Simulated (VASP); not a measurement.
## Geometry relaxation, with input and output: GaN (part 3 of 3)

GaN (P6₃mc, 4 atoms in the cell); Kohn-Sham DFT of a periodic cell, PBE, VASP PAW PBE potentials, recommended, no spin polarisation (VASP 6.6.1); cutoff 350 eV, 12×12×6 k-mesh, Gaussian smearing of 0.02 eV. The structure derives from an entry of the Crystallography Open Database.

Geometry of the input (Å; fractional positions):
```
3.1698  -0.0000  -0.0000
-1.5849  2.7451  0.0000
-0.0000  0.0000  5.1631
Ga 0.3333  0.6667  0.9992
Ga 0.6667  0.3333  0.4992
N  0.3333  0.6667  0.3758
N  0.6667  0.3333  0.8758
```

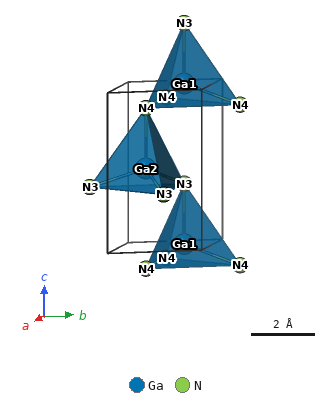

Figure 1. The geometry at step 3, counting from 0 (polyhedral view of the cell of the calculation, seen slightly off an axis; polyhedra are completed across the faces of the cell; atoms are numbered from 1 in the order of the input).

## Parts of OUTCAR, continued
```
  FORCE on cell =-STRESS in cart. coord.  units (eV):
  Direction    XX          YY          ZZ          XY          YZ          ZX
  --------------------------------------------------------------------------------------
  -------------------------------------------------------------------------------------
  Total       -0.0379041     -0.0379041     -0.0131643     -0.0000000      0.0000000      0.0000000
  in kB       -1.3523945     -1.3523945     -0.4696953     -0.0000000      0.0000000      0.0000000
  external PRESSURE =      -1.0581614 kB  Pullay stress =       0.0000000 kB

 VOLUME and BASIS-vectors are now :
 -----------------------------------------------------------------------------
  energy-cutoff  :      350.00
  volume of cell :       44.90
      direct lattice vectors                 reciprocal lattice vectors
     3.169166701 -0.000000000  0.000000000     0.315540359  0.182177312  0.000000000
    -1.584583350  2.744578868  0.000000000     0.000000000  0.364354623  0.000000000
     0.000000000  0.000000000  5.162645635     0.000000000  0.000000000  0.193699136

 POSITION                                       TOTAL-FORCE (eV/Angst)
 -----------------------------------------------------------------------------------
     -0.00000      1.82972      5.15850        -0.000000      0.000000      0.000980
      1.58458      0.91486      2.57718         0.000000      0.000000      0.000980
     -0.00000      1.82972      1.94014        -0.000000     -0.000000     -0.000980
      1.58458      0.91486      4.52146         0.000000     -0.000000     -0.000980
 -----------------------------------------------------------------------------------
    total drift:                               -0.000009      0.000008     -0.002273

  FREE ENERGIE OF THE ION-ELECTRON SYSTEM (eV)
  ---------------------------------------------------
  free  energy   TOTEN  =       -24.2422428755 eV

  energy  without entropy=      -24.2422428755  energy(sigma->0) =      -24.24224288

--------------------------------------- Ionic step        6  -------------------------------------------

 number of electron      35.9999966 magnetization

------------------------ aborting loop because EDIFF is reached ----------------------------------------

  FORCE on cell =-STRESS in cart. coord.  units (eV):
  Direction    XX          YY          ZZ          XY          YZ          ZX
  --------------------------------------------------------------------------------------
  -------------------------------------------------------------------------------------
  Total       -0.0038032     -0.0038032      0.0075069     -0.0000000      0.0000000      0.0000000
  in kB       -0.1357537     -0.1357537      0.2679592     -0.0000000      0.0000000      0.0000000
  external PRESSURE =      -0.0011827 kB  Pullay stress =       0.0000000 kB

 VOLUME and BASIS-vectors are now :
 -----------------------------------------------------------------------------
  energy-cutoff  :      350.00
  volume of cell :       44.89
      direct lattice vectors                 reciprocal lattice vectors
     3.168611355 -0.000000000  0.000000000     0.315595663  0.182209241  0.000000000
    -1.584305678  2.744097925  0.000000000     0.000000000  0.364418482  0.000000000
     0.000000000  0.000000000  5.162194149     0.000000000  0.000000000  0.193716077

 POSITION                                       TOTAL-FORCE (eV/Angst)
 -----------------------------------------------------------------------------------
     -0.00000      1.82940      5.15805         0.000000     -0.000000      0.002260
      1.58431      0.91470      2.57695         0.000000      0.000000      0.002260
     -0.00000      1.82940      1.93997        -0.000000      0.000000     -0.002260
      1.58431      0.91470      4.52107         0.000000     -0.000000     -0.002260
 -----------------------------------------------------------------------------------
    total drift:                               -0.000009      0.000007     -0.001781

  FREE ENERGIE OF THE ION-ELECTRON SYSTEM (eV)
  ---------------------------------------------------
  free  energy   TOTEN  =       -24.2422507258 eV

  energy  without entropy=      -24.2422507258  energy(sigma->0) =      -24.24225073

--------------------------------------- Ionic step        7  -------------------------------------------

 number of electron      35.9999966 magnetization

 Free energy of the ion-electron system (eV)
  ---------------------------------------------------
  ext. energy  EPLUGINS =         0.00000000
  ---------------------------------------------------
  free energy    TOTEN  =       -24.24225201 eV

  energy without entropy =      -24.24225201  energy(sigma->0) =      -24.24225201

 E-fermi :   5.6326     XC(G=0): -11.7669     alpha+bet :-13.6441

 val. band max:        5.5214992588   @ k =   0.0000   0.0000   0.0000
 cond. band min:       7.5181811291   @ k =   0.0000   0.0000   0.0000
 fundamental gap:      1.9966818703
 Fermi energy:         5.6326181092

 k-point     1 :       0.0000    0.0000    0.0000
  band No.  band energies     occupation
      1     -10.6480      2.00000
      2      -9.6571      2.00000
      3      -7.9207      2.00000
      4      -7.9047      2.00000
      5      -7.9047      2.00000
      6      -7.8395      2.00000
      7      -7.8395      2.00000
      8      -7.6343      2.00000
      9      -7.6343      2.00000
     10      -7.5318      2.00000
     11      -7.5318      2.00000
     12      -6.3262      2.00000
     13      -1.6642      2.00000
     14       4.4554      2.00000
     15       4.4554      2.00000
     16       5.4899      2.00000
     17       5.5215      2.00000
     18       5.5215      2.00000
     19       7.5182      0.00000
     20       9.8779      0.00000
     21      14.8325      0.00000
     22      15.5170      0.00000

 k-point     2 :       0.0833    0.0000    0.0000
  band No.  band energies     occupation
      1     -10.5769      2.00000
      2      -9.6372      2.00000
      3      -7.9142      2.00000
      4      -7.8940      2.00000
      5      -7.8829      2.00000
      6      -7.8315      2.00000
      7      -7.8251      2.00000
      8      -7.6404      2.00000
      9      -7.6351      2.00000
     10      -7.5444      2.00000
     11      -7.5299      2.00000
     12      -6.2776      2.00000
     13      -1.5599      2.00000
     14       3.9456      2.00000
     15       4.3168      2.00000
     16       4.9017      2.00000
     17       5.4212      2.00000
     18       5.4598      2.00000
     19       8.0930      0.00000
     20      10.3225      0.00000
     21      14.6466      0.00000
     22      15.0258      0.00000

 k-point     3 :       0.1667    0.0000    0.0000
  band No.  band energies     occupation
      1     -10.3819      2.00000
      2      -9.5887      2.00000
      3      -7.8889      2.00000
      4      -7.8679      2.00000
      5      -7.8256      2.00000
      6      -7.7936      2.00000
      7      -7.7854      2.00000
      8      -7.6572      2.00000
      9      -7.6330      2.00000
     10      -7.5715      2.00000
     11      -7.5255      2.00000
     12      -6.1419      2.00000
     13      -1.2660      2.00000
     14       2.7665      2.00000
     15       3.7970      2.00000
     16       3.9491      2.00000
     17       5.2029      2.00000
     18       5.2818      2.00000
     19       9.0447      0.00000
     20      11.1753      0.00000
     21      13.7708      0.00000
     22      14.5576      0.00000

 k-point     4 :       0.2500   -0.0000    0.0000
  band No.  band energies     occupation
      1     -10.1208      2.00000
      2      -9.5347      2.00000
      3      -7.8625      2.00000
      4      -7.8421      2.00000
      5      -7.7760      2.00000
      6      -7.7316      2.00000
      7      -7.6780      2.00000
      8      -7.6668      2.00000
      9      -7.6180      2.00000
     10      -7.5581      2.00000
     11      -7.5200      2.00000
     12      -5.9498      2.00000
     13      -0.8290      2.00000
     14       1.4635      2.00000
     15       2.6291      2.00000
     16       3.4948      2.00000
     17       4.7999      2.00000
     18       5.0201      2.00000
     19       9.8947      0.00000
     20      11.5621      0.00000
     21      12.9815      0.00000
     22      14.1744      0.00000

 k-point     5 :       0.3333   -0.0000    0.0000
  band No.  band energies     occupation
      1      -9.8779      2.00000
      2      -9.4947      2.00000
      3      -7.8496      2.00000
      4      -7.8288      2.00000
      5      -7.7437      2.00000
      6      -7.6796      2.00000
      7      -7.6767      2.00000
      8      -7.6442      2.00000
      9      -7.5866      2.00000
     10      -7.5133      2.00000
     11      -7.2601      2.00000
     12      -5.7759      2.00000
     13      -0.5106      2.00000
     14       0.5422      2.00000
     15       1.5758      2.00000
     16       3.0934      2.00000
     17       4.2344      2.00000
     18       4.7538      2.00000
     19      10.4710      0.00000
     20      11.3532      0.00000
     21      12.3022      0.00000
     22      14.1020      0.00000

 [... the levels of 18 k-points are left out ...]

 k-point    24 :       0.3333   -0.0000    0.1667
  band No.  band energies     occupation
      1      -9.8345      2.00000
      2      -9.5021      2.00000
      3      -7.8544      2.00000
      4      -7.8183      2.00000
      5      -7.7605      2.00000
      6      -7.6883      2.00000
      7      -7.6825      2.00000
      8      -7.6295      2.00000
      9      -7.5832      2.00000
     10      -7.5201      2.00000
     11      -7.2106      2.00000
     12      -5.9519      2.00000
     13      -0.5385      2.00000
     14       0.8339      2.00000
     15       1.4922      2.00000
     16       3.1936      2.00000
     17       4.3328      2.00000
     18       4.6281      2.00000
     19      10.1651      0.00000
     20      11.3536      0.00000
     21      12.6418      0.00000
     22      13.9223      0.00000

 [... further k-points ...]

------------------------ aborting loop because EDIFF is reached ----------------------------------------

  FORCE on cell =-STRESS in cart. coord.  units (eV):
  Direction    XX          YY          ZZ          XY          YZ          ZX
  --------------------------------------------------------------------------------------
  -------------------------------------------------------------------------------------
  Total       -0.0047945     -0.0047945      0.0007890     -0.0000000      0.0000000      0.0000000
  in kB       -0.1711364     -0.1711364      0.0281644     -0.0000000      0.0000000      0.0000000
  external PRESSURE =      -0.1047028 kB  Pullay stress =       0.0000000 kB

 VOLUME and BASIS-vectors are now :
 -----------------------------------------------------------------------------
  energy-cutoff  :      350.00
  volume of cell :       44.89
      direct lattice vectors                 reciprocal lattice vectors
     3.168503879 -0.000000000  0.000000000     0.315606368  0.182215422  0.000000000
    -1.584251939  2.744004847  0.000000000     0.000000000  0.364430843  0.000000000
    -0.000000000  0.000000000  5.162624242     0.000000000  0.000000000  0.193699939

 POSITION                                       TOTAL-FORCE (eV/Angst)
 -----------------------------------------------------------------------------------
     -0.00000      1.82934      5.15857        -0.000000     -0.000000      0.000202
      1.58425      0.91467      2.57726         0.000000      0.000000      0.000202
     -0.00000      1.82934      1.94003        -0.000000      0.000000     -0.000202
      1.58425      0.91467      4.52135         0.000000     -0.000000     -0.000202
 -----------------------------------------------------------------------------------
    total drift:                               -0.000009      0.000007     -0.003496

  FREE ENERGIE OF THE ION-ELECTRON SYSTEM (eV)
  ---------------------------------------------------
  free  energy   TOTEN  =       -24.2422520067 eV

  energy  without entropy=      -24.2422520067  energy(sigma->0) =      -24.24225201

 reached required accuracy - stopping structural energy minimisation
```

## CONTCAR
```
GaN
   1.00000000000000
     3.1685038790391711   -0.0000000000000229    0.0000000000000000
    -1.5842519394696251    2.7440048472681369    0.0000000000000000
    -0.0000000000000000    0.0000000000000000    5.1626242422278095
  Ga              N
     2     2
Direct
     0.3333333300000021    0.6666666699999979    0.9992154636143478
     0.6666666699999979    0.3333333300000021    0.4992154636143478
     0.3333333300000021    0.6666666699999979    0.3757845363856522
     0.6666666699999979    0.3333333300000021    0.8757845363856522

  0.00000000E+00  0.00000000E+00  0.00000000E+00
  0.00000000E+00  0.00000000E+00  0.00000000E+00
  0.00000000E+00  0.00000000E+00  0.00000000E+00
  0.00000000E+00  0.00000000E+00  0.00000000E+00
```

## Trajectory as extended XYZ (Å, eV, eV/Å), 7 frames, from step=0 to step=6
```
4
Lattice="3.1698 0.0000 0.0000 -1.5849 2.7451 0.0000 0.0000 0.0000 5.1631" Properties=species:S:1:pos:R:3:forces:R:3 step=0 energy=-24.24222
Ga    0.0000    1.8301    5.1590    0.0000   0.0000  -0.0003
Ga    1.5849    0.9150    2.5774    0.0000   0.0000  -0.0003
N     0.0000    1.8301    1.9403    0.0000   0.0000   0.0003
N     1.5849    0.9150    4.5219    0.0000   0.0000   0.0003
4
Lattice="3.1670 -0.0000 0.0000 -1.5835 2.7427 0.0000 0.0000 0.0000 5.1609" Properties=species:S:1:pos:R:3:forces:R:3 step=1 energy=-24.24220
Ga    0.0000    1.8285    5.1567    0.0000   0.0000   0.0057
Ga    1.5835    0.9142    2.5763    0.0000   0.0000   0.0057
N     0.0000    1.8285    1.9395    0.0000   0.0000  -0.0057
N     1.5835    0.9142    4.5199    0.0000   0.0000  -0.0057
4
Lattice="3.1685 -0.0000 0.0000 -1.5843 2.7440 0.0000 0.0000 0.0000 5.1621" Properties=species:S:1:pos:R:3:forces:R:3 step=2 energy=-24.24225
Ga    0.0000    1.8294    5.1580    0.0000   0.0000   0.0023
Ga    1.5843    0.9147    2.5769    0.0000   0.0000   0.0023
N     0.0000    1.8294    1.9400    0.0000   0.0000  -0.0023
N     1.5843    0.9147    4.5210    0.0000   0.0000  -0.0023
4
Lattice="3.1686 -0.0000 0.0000 -1.5843 2.7441 0.0000 0.0000 0.0000 5.1622" Properties=species:S:1:pos:R:3:forces:R:3 step=3 energy=-24.24225
Ga    0.0000    1.8294    5.1580    0.0000   0.0000   0.0023
Ga    1.5843    0.9147    2.5769    0.0000   0.0000   0.0023
N     0.0000    1.8294    1.9400    0.0000   0.0000  -0.0023
N     1.5843    0.9147    4.5210    0.0000   0.0000  -0.0023
4
Lattice="3.1692 -0.0000 0.0000 -1.5846 2.7446 0.0000 0.0000 0.0000 5.1626" Properties=species:S:1:pos:R:3:forces:R:3 step=4 energy=-24.24224
Ga    0.0000    1.8297    5.1585    0.0000   0.0000   0.0010
Ga    1.5846    0.9149    2.5772    0.0000   0.0000   0.0010
N     0.0000    1.8297    1.9401    0.0000   0.0000  -0.0010
N     1.5846    0.9149    4.5215    0.0000   0.0000  -0.0010
4
Lattice="3.1686 -0.0000 0.0000 -1.5843 2.7441 0.0000 0.0000 0.0000 5.1622" Properties=species:S:1:pos:R:3:forces:R:3 step=5 energy=-24.24225
Ga    0.0000    1.8294    5.1580    0.0000   0.0000   0.0023
Ga    1.5843    0.9147    2.5770    0.0000   0.0000   0.0023
N     0.0000    1.8294    1.9400    0.0000   0.0000  -0.0023
N     1.5843    0.9147    4.5211    0.0000   0.0000  -0.0023
4
Lattice="3.1685 -0.0000 0.0000 -1.5843 2.7440 0.0000 -0.0000 0.0000 5.1626" Properties=species:S:1:pos:R:3:forces:R:3 step=6 energy=-24.24225
Ga    0.0000    1.8293    5.1586    0.0000   0.0000   0.0002
Ga    1.5843    0.9147    2.5773    0.0000   0.0000   0.0002
N     0.0000    1.8293    1.9400    0.0000   0.0000  -0.0002
N     1.5843    0.9147    4.5213    0.0000   0.0000  -0.0002
```

## Key numbers

- outcome: converged
- space group (tolerance 0.01 Å): P6₃mc (186)
- electrons treated: 36
- free energy: −24.2423 eV
- Fermi energy: 5.633 eV
- gap on the k-point mesh: 2.00 eV
- pressure: −0.01 GPa
- final volume: 44.89 Å³
- largest force (length of the vector) at the end: under 0.001 eV/Å
- final cell: a = 3.169 Å, b = 3.169 Å, c = 5.163 Å, α = 90.00°, β = 90.00°, γ = 120.00°
- hardware: 1 thread of Intel Xeon @ 2.50GHz (Skylake/Cascade Lake), 64 GiB of memory available, shared host
- wall time: 2.5 min
- peak memory: 0.16 GiB

Refining the calculation:

A setting needs another look in the VASP run above. ENCUT = 350 eV lies below the default cutoff (ENMAX) of the N potential. An incomplete basis shows most in the stress, where it acts as a false pressure (Pulay stress), and so also in a relaxed cell. The usual choice for stresses is about 1.3 times the largest ENMAX.

So the calculation was run again with this line in the INCAR, all else as before:

```
ENCUT = 520
```

|  | first run | second run |
| --- | --- | --- |
| relaxed volume per atom (Å³) | 11.22 | 11.76 |
| relaxed length of the first cell vector (Å) | 3.169 | 3.219 |
| relaxed length of the third cell vector (Å) | 5.163 | 5.244 |
| gap on the k mesh (eV) | 2.00 | 1.71 |

With the change the relaxed volume per atom grows by 0.54 Å³ (4.8 %) and the gap falls by 0.29 eV. As far as this setting goes, the second run's values are the better ones. The other settings and the input cell are as before, and weren't tested.

Both runs used VASP 6.6.1, the later one in a build with local bug fixes that don't change this comparison. The second took 209 s on one core of an Intel Xeon Platinum 8259CL, on a shared host.

The calculation was started with:

```sh
cat potpaw_PBE.64/Ga_d/POTCAR potpaw_PBE.64/N/POTCAR > POTCAR
mpirun -np 1 vasp_std > vasp.out
```
